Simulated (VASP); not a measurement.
**Geometry relaxation, with input and output: Be2Al5 (part 1 of 3)**

Be2Al5 (P4/mmm, 7 atoms in the cell), computed with Kohn-Sham DFT of a periodic cell, AM05, VASP PAW PBE potentials, recommended, no spin polarisation (VASP 6.6.1).

The structure was built on a prototype by a generator; it need not be a known phase. It belongs to a series of runs on one base structure; here: xc = AM05.

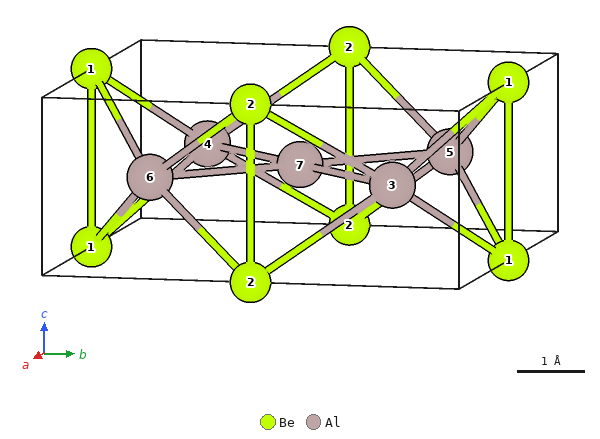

*The starting structure (ball-and-stick view of the cell of the calculation, seen slightly off an axis; atoms are numbered from 1 in the order of the input).*

Near neighbours in the crystal (not all of them lie inside the picture): Be has 8 Al at 2.66 Å and 2 Be at 2.69 Å; Al has 5 Al at 2.64 to 2.69 Å and 4 Be at 2.66 Å; Al has 6 Al at 2.64 to 2.69 Å.

Summary:

```csv
quantity,value
outcome,converged
space group (tolerance 0.01 Å),P4/mmm (123)
electrons treated,19
free energy,−25.0047 eV
Fermi energy,6.663 eV
gap on the k-point mesh,none (metallic)
pressure,0.01 GPa
final volume,108.22 Å³
largest force (length of the vector) at the end,0.005 eV/Å
final cell,"a = 6.316 Å, b = 6.316 Å, c = 2.713 Å, α = 90.00°, β = 90.00°, γ = 90.00°"
hardware,"1 thread of Intel Xeon (Granite Rapids), 64 GiB of memory available, shared host"
wall time,53 s
peak memory,0.25 GiB
```

INCAR:
```
ALGO = Normal
EDIFF = 1E-6
EDIFFG = -0.02
ENCUT = 600
GGA = AM
IBRION = 2
ISIF = 3
ISMEAR = -1
LASPH = T
LCHARG = F
LREAL = F
LWAVE = F
NELM = 80
NSW = 60
PREC = Accurate
SIGMA = 0.05
```

KPOINTS:
```
k-points
0
Gamma
  3 3 7
```

POSCAR:
```
Be2Al5
1.0
    6.4105600000      0.0000000000      0.0000000000
    0.0000000000      6.4105600000      0.0000000000
    0.0000000000      0.0000000000      2.6880600000
Be Al
2 5
Direct
    0.5000000000      0.0000000000      0.0000000000
    0.0000000000      0.5000000000      0.0000000000
    0.7906600000      0.7906600000      0.5000000000
    0.2093400000      0.2093400000      0.5000000000
    0.2093400000      0.7906600000      0.5000000000
    0.7906600000      0.2093400000      0.5000000000
    0.5000000000      0.5000000000      0.5000000000
```

Command:
```bash
mpirun -np 1 vasp_std > vasp.out
```

OSZICAR:
```
N       E                     dE             d eps       ncg     rms          rms(c)
DAV:   1     0.269935251035E+02    0.26994E+02   -0.73113E+03   312   0.128E+03
DAV:   2    -0.217748572107E+02   -0.48768E+02   -0.47023E+02   378   0.153E+02
DAV:   3    -0.250694181919E+02   -0.32946E+01   -0.31926E+01   457   0.384E+01
DAV:   4    -0.251676140270E+02   -0.98196E-01   -0.93139E-01   372   0.515E+00
DAV:   5    -0.251720415543E+02   -0.44275E-02   -0.43623E-02   413   0.101E+00    0.335E+00
DAV:   6    -0.250394124294E+02    0.13263E+00   -0.15425E-01   382   0.192E+00    0.189E+00
DAV:   7    -0.249856724496E+02    0.53740E-01   -0.64243E-02   367   0.141E+00    0.395E-01
DAV:   8    -0.249810641022E+02    0.46083E-02   -0.60403E-03   370   0.622E-01    0.109E-01
DAV:   9    -0.249806704876E+02    0.39361E-03   -0.70035E-04   402   0.183E-01    0.681E-02
DAV:  10    -0.249806499670E+02    0.20521E-04   -0.77084E-05   377   0.546E-02    0.152E-02
DAV:  11    -0.249806475888E+02    0.23782E-05   -0.70057E-06   362   0.203E-02    0.922E-03
DAV:  12    -0.249806470331E+02    0.55572E-06   -0.11959E-06   196   0.700E-03
   1 F= -.24980647E+02 E0= -.24963176E+02  d E =-.249806E+02
       N       E                     dE             d eps       ncg     rms          rms(c)
DAV:   1    -0.249959848649E+02   -0.15337E-01   -0.12819E-01   332   0.244E+00    0.315E-01
DAV:   2    -0.249943224074E+02    0.16625E-02   -0.35068E-03   382   0.473E-01    0.128E-01
DAV:   3    -0.249936941779E+02    0.62823E-03   -0.86189E-04   362   0.171E-01    0.539E-02
DAV:   4    -0.249936098314E+02    0.84346E-04   -0.81834E-05   372   0.612E-02    0.294E-02
DAV:   5    -0.249936036005E+02    0.62309E-05   -0.10234E-05   357   0.216E-02    0.121E-02
DAV:   6    -0.249936036625E+02   -0.62050E-07   -0.93864E-07   171   0.747E-03
   2 F= -.24993604E+02 E0= -.24978392E+02  d E =-.129566E-01
       N       E                     dE             d eps       ncg     rms          rms(c)
DAV:   1    -0.249943221110E+02   -0.71851E-03   -0.77411E-03   332   0.600E-01    0.775E-02
DAV:   2    -0.249942257723E+02    0.96339E-04   -0.19963E-04   382   0.115E-01    0.311E-02
DAV:   3    -0.249941896222E+02    0.36150E-04   -0.52099E-05   372   0.421E-02    0.131E-02
DAV:   4    -0.249941859169E+02    0.37053E-05   -0.49872E-06   337   0.152E-02    0.666E-03
DAV:   5    -0.249941860434E+02   -0.12658E-06   -0.45374E-07   176   0.517E-03
   3 F= -.24994186E+02 E0= -.24979694E+02  d E =-.135390E-01
       N       E                     dE             d eps       ncg     rms          rms(c)
DAV:   1    -0.250050591484E+02   -0.10873E-01   -0.14319E-01   352   0.221E+00    0.256E-01
DAV:   2    -0.250028663431E+02    0.21928E-02   -0.42980E-03   357   0.504E-01    0.140E-01
DAV:   3    -0.250019412944E+02    0.92505E-03   -0.18455E-03   362   0.224E-01    0.221E-02
DAV:   4    -0.250019339054E+02    0.73890E-05   -0.81974E-05   377   0.691E-02    0.990E-03
DAV:   5    -0.250019325619E+02    0.13436E-05   -0.43932E-06   352   0.149E-02    0.432E-03
DAV:   6    -0.250019326007E+02   -0.38802E-07   -0.47682E-07   161   0.480E-03
   4 F= -.25001933E+02 E0= -.24992106E+02  d E =-.774656E-02
       N       E                     dE             d eps       ncg     rms          rms(c)
DAV:   1    -0.250025932881E+02   -0.66073E-03   -0.89417E-03   352   0.555E-01    0.634E-02
DAV:   2    -0.250024580178E+02    0.13527E-03   -0.26321E-04   357   0.126E-01    0.345E-02
DAV:   3    -0.250024010870E+02    0.56931E-04   -0.12420E-04   367   0.579E-02    0.487E-03
DAV:   4    -0.250024011226E+02   -0.35652E-07   -0.50751E-06   337   0.179E-02
   5 F= -.25002401E+02 E0= -.24993205E+02  d E =-.821508E-02
       N       E                     dE             d eps       ncg     rms          rms(c)
DAV:   1    -0.250052504886E+02   -0.28494E-02   -0.39350E-02   367   0.132E+00    0.169E-01
DAV:   2    -0.250048291871E+02    0.42130E-03   -0.80347E-04   367   0.223E-01    0.634E-02
DAV:   3    -0.250046491981E+02    0.17999E-03   -0.24146E-04   367   0.881E-02    0.270E-02
DAV:   4    -0.250046223495E+02    0.26849E-04   -0.26534E-05   352   0.329E-02    0.120E-02
DAV:   5    -0.250046202541E+02    0.20955E-05   -0.15567E-06   186   0.100E-02    0.576E-03
DAV:   6    -0.250046198750E+02    0.37910E-06   -0.33777E-07   166   0.543E-03
   6 F= -.25004620E+02 E0= -.24995714E+02  d E =-.221875E-02
       N       E                     dE             d eps       ncg     rms          rms(c)
DAV:   1    -0.250047189445E+02   -0.98690E-04   -0.10391E-03   367   0.213E-01    0.279E-02
DAV:   2    -0.250047090559E+02    0.98886E-05   -0.21142E-05   367   0.365E-02    0.106E-02
DAV:   3    -0.250047053659E+02    0.36901E-05   -0.65663E-06   347   0.144E-02    0.413E-03
DAV:   4    -0.250047052759E+02    0.89957E-07   -0.60683E-07   166   0.530E-03
   7 F= -.25004705E+02 E0= -.24995761E+02  d E =-.230415E-02
```

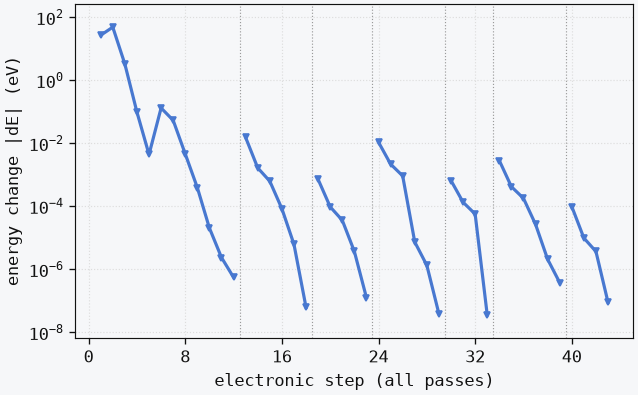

*Convergence of the self-consistent field: energy change |dE| against the electronic step. Each stretch between dotted lines is the SCF of one geometry step of a relaxation.*

The 7 ionic steps take 4 to 12 electronic steps each. The density is held fixed in the first few steps, and dE rises again when its update begins.

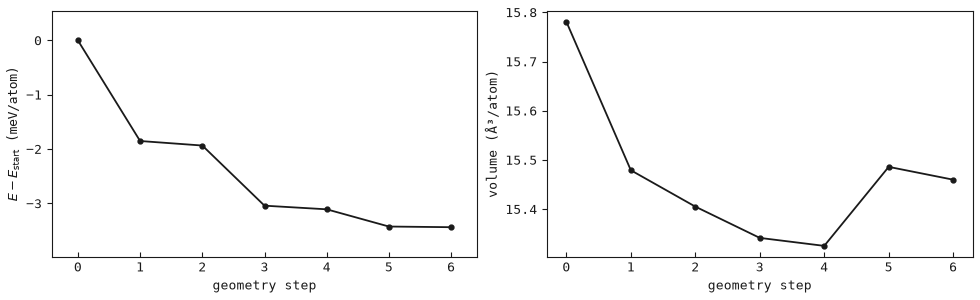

*Progress of the relaxation, step by step (steps are counted from 0).*

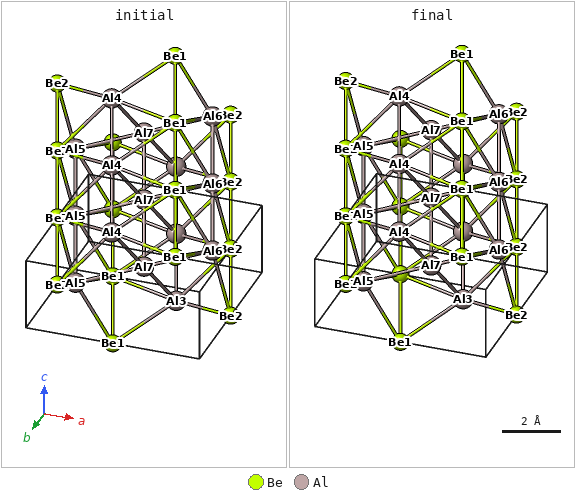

*Before (left) and after (right) the relaxation, at one scale (ball-and-stick view of the cell of the calculation, repeated 1 × 1 × 3, seen at an oblique angle).*

The largest moves relative to the cell, 0.008 Å, are those of Al3, Al4, Al5 and Al6. Be stays in place. The drawn cell changes as follows: a = b 6.411 → 6.316 Å (−1.5 %), c 2.688 → 2.713 Å (+0.9 %); the volume changes by −2.0 %. Among the contacts that change: Al3–Al5 2.684 → 2.633 Å, Al3–Al7 2.635 → 2.605 Å, Al3–Al3 2.688 → 2.713 Å, Be1–Be1 2.688 → 2.713 Å. The space group stays P4/mmm (No. 123). After 6 geometry steps the energy has fallen by 3.4 meV per atom. The largest force component goes from 0.036 to 0.0033 eV/Å. (Atoms are counted from 1 in the order of the input.)

Parts of OUTCAR:
```
EDIFF = 1E-6
   EDIFFG = -0.02
   ENCUT = 600
   GGA = AM
   IBRION = 2
   ISIF = 3
   ISMEAR = -1
   LASPH = T
   LREAL = F
   NELM = 80
   NSW = 60
   PREC = Accurate

 ion  position               nearest neighbor table
   1  0.500  0.000  0.000-   3 2.66   4 2.66   5 2.66   6 2.66   3 2.66   4 2.66   5 2.66   6 2.66

   2  0.000  0.500  0.000-   3 2.66   4 2.66   5 2.66   6 2.66   3 2.66   4 2.66   5 2.66   6 2.66

   3  0.791  0.791  0.500-   7 2.64   2 2.66   1 2.66   1 2.66   2 2.66   6 2.68   5 2.68
   4  0.209  0.209  0.500-   7 2.64   2 2.66   1 2.66   1 2.66   2 2.66   6 2.68   5 2.68
   5  0.209  0.791  0.500-   7 2.64   2 2.66   1 2.66   1 2.66   2 2.66   4 2.68   3 2.68
   6  0.791  0.209  0.500-   7 2.64   2 2.66   1 2.66   1 2.66   2 2.66   4 2.68   3 2.68
   7  0.500  0.500  0.500-   3 2.64   4 2.64   5 2.64   6 2.64

  LATTYP: Found a simple tetragonal cell.
 ALAT       =     6.4105600000
 C/A-ratio  =     0.4193175011

  Lattice vectors:

 A1 = (   6.4105600000,   0.0000000000,   0.0000000000)
 A2 = (   0.0000000000,   6.4105600000,   0.0000000000)
 A3 = (   0.0000000000,   0.0000000000,   2.6880600000)

Analysis of symmetry for initial positions (statically):
=====================================================================
 Subroutine PRICEL returns:
 Original cell was already a primitive cell.

 Routine SETGRP: Setting up the symmetry group for a
 simple tetragonal supercell.

 Subroutine GETGRP returns: Found 16 space group operations
 (whereof 16 operations were pure point group operations)
 out of a pool of 16 trial point group operations.

The static configuration has the point symmetry D_4h.

Analysis of symmetry for dynamics (positions and initial velocities):
=====================================================================
 Subroutine PRICEL returns:
 Original cell was already a primitive cell.

 Routine SETGRP: Setting up the symmetry group for a
 simple tetragonal supercell.

 Subroutine GETGRP returns: Found 16 space group operations
 (whereof 16 operations were pure point group operations)
 out of a pool of 16 trial point group operations.

The dynamic configuration has the point symmetry D_4h.

 Subroutine INISYM returns: Found 16 space group operations
 (whereof 16 operations are pure point group operations),
 and found     1 'primitive' translations

----------------------------------------------------------------------------------------

                                     Primitive cell

  volume of cell :     110.4666

  direct lattice vectors                    reciprocal lattice vectors
     6.410560000  0.000000000  0.000000000     0.155992612  0.000000000  0.000000000
     0.000000000  6.410560000  0.000000000     0.000000000  0.155992612  0.000000000
     0.000000000  0.000000000  2.688060000     0.000000000  0.000000000  0.372015506

  length of vectors
     6.410560000  6.410560000  2.688060000     0.155992612  0.155992612  0.372015506

  position of ions in fractional coordinates (direct lattice)
     0.500000000  0.000000000  0.000000000
     0.000000000  0.500000000  0.000000000
     0.790660000  0.790660000  0.500000000
     0.209340000  0.209340000  0.500000000
     0.209340000  0.790660000  0.500000000
     0.790660000  0.209340000  0.500000000
     0.500000000  0.500000000  0.500000000

  ion indices of the primitive-cell ions
   primitive index   ion index
                 1           1
                 2           2
                 3           3
                 4           4
                 5           5
                 6           6
                 7           7

----------------------------------------------------------------------------------------

 KPOINTS: k-points

Automatic generation of k-mesh.
 Grid dimensions read from file:
 generate k-points for:    3    3    7

 Generating k-lattice:

  Cartesian coordinates                     Fractional coordinates (reciprocal lattice)
     0.051997537  0.000000000  0.000000000     0.333333333  0.000000000  0.000000000
     0.000000000  0.051997537  0.000000000     0.000000000  0.333333333  0.000000000
     0.000000000  0.000000000  0.053145072     0.000000000  0.000000000  0.142857143

  Length of vectors
     0.051997537  0.051997537  0.053145072

  Shift w.r.t. Gamma in fractional coordinates (k-lattice)
     0.000000000  0.000000000  0.000000000

 Subroutine IBZKPT returns following result:
 ===========================================

 Found     12 irreducible k-points:

 Following reciprocal coordinates:
            Coordinates               Weight
  0.000000  0.000000  0.000000      1.000000
  0.333333  0.000000  0.000000      4.000000
  0.333333  0.333333  0.000000      4.000000
  0.000000  0.000000  0.142857      2.000000
  0.333333  0.000000  0.142857      8.000000
  0.333333  0.333333  0.142857      8.000000
  0.000000  0.000000  0.285714      2.000000
  0.333333  0.000000  0.285714      8.000000
  0.333333  0.333333  0.285714      8.000000
  0.000000  0.000000  0.428571      2.000000
  0.333333  0.000000  0.428571      8.000000
  0.333333  0.333333  0.428571      8.000000
```

(Continued in part 2 of 3.)

A closer look at the VASP input:

There is a warning in the output of the VASP run above:

```
Your highest band is occupied at some k-points! Unless you are
performing a calculation for an insulator or semiconductor, without
unoccupied bands, you have included TOO FEW BANDS!! Please increase
the parameter NBANDS in file INCAR to ensure that the highest band
is unoccupied at all k-points. It is always recommended to include
a few unoccupied bands to accelerate the convergence of
molecular-dynamics runs (even for insulators or semiconductors),
since the presence of unoccupied bands improves wavefunction
prediction and helps to suppress 'band-crossings'.
```

With 13 bands the highest one wasn't always empty. A run without an empty band can't tell whether further states should be occupied, and if they should, its results are off.

The run was repeated with this line in the INCAR, all else as before:

```
NBANDS = 19
```

The warning no longer appears.

|  | first run | second run |
| --- | --- | --- |
| energy per atom, σ → 0 (eV) | -3.5708 | -3.5708 |
| relaxed volume per atom (Å³) | 15.46 | 15.46 |
| relaxed length of the first cell vector (Å) | 6.316 | 6.316 |
| relaxed length of the third cell vector (Å) | 2.713 | 2.713 |

Here the values hardly move, which could only be known by checking.

Both runs used VASP 6.6.1, the later one in a build with local bug fixes. The second took 92 s on one core of an Intel Xeon 6975P-C, on a shared host.
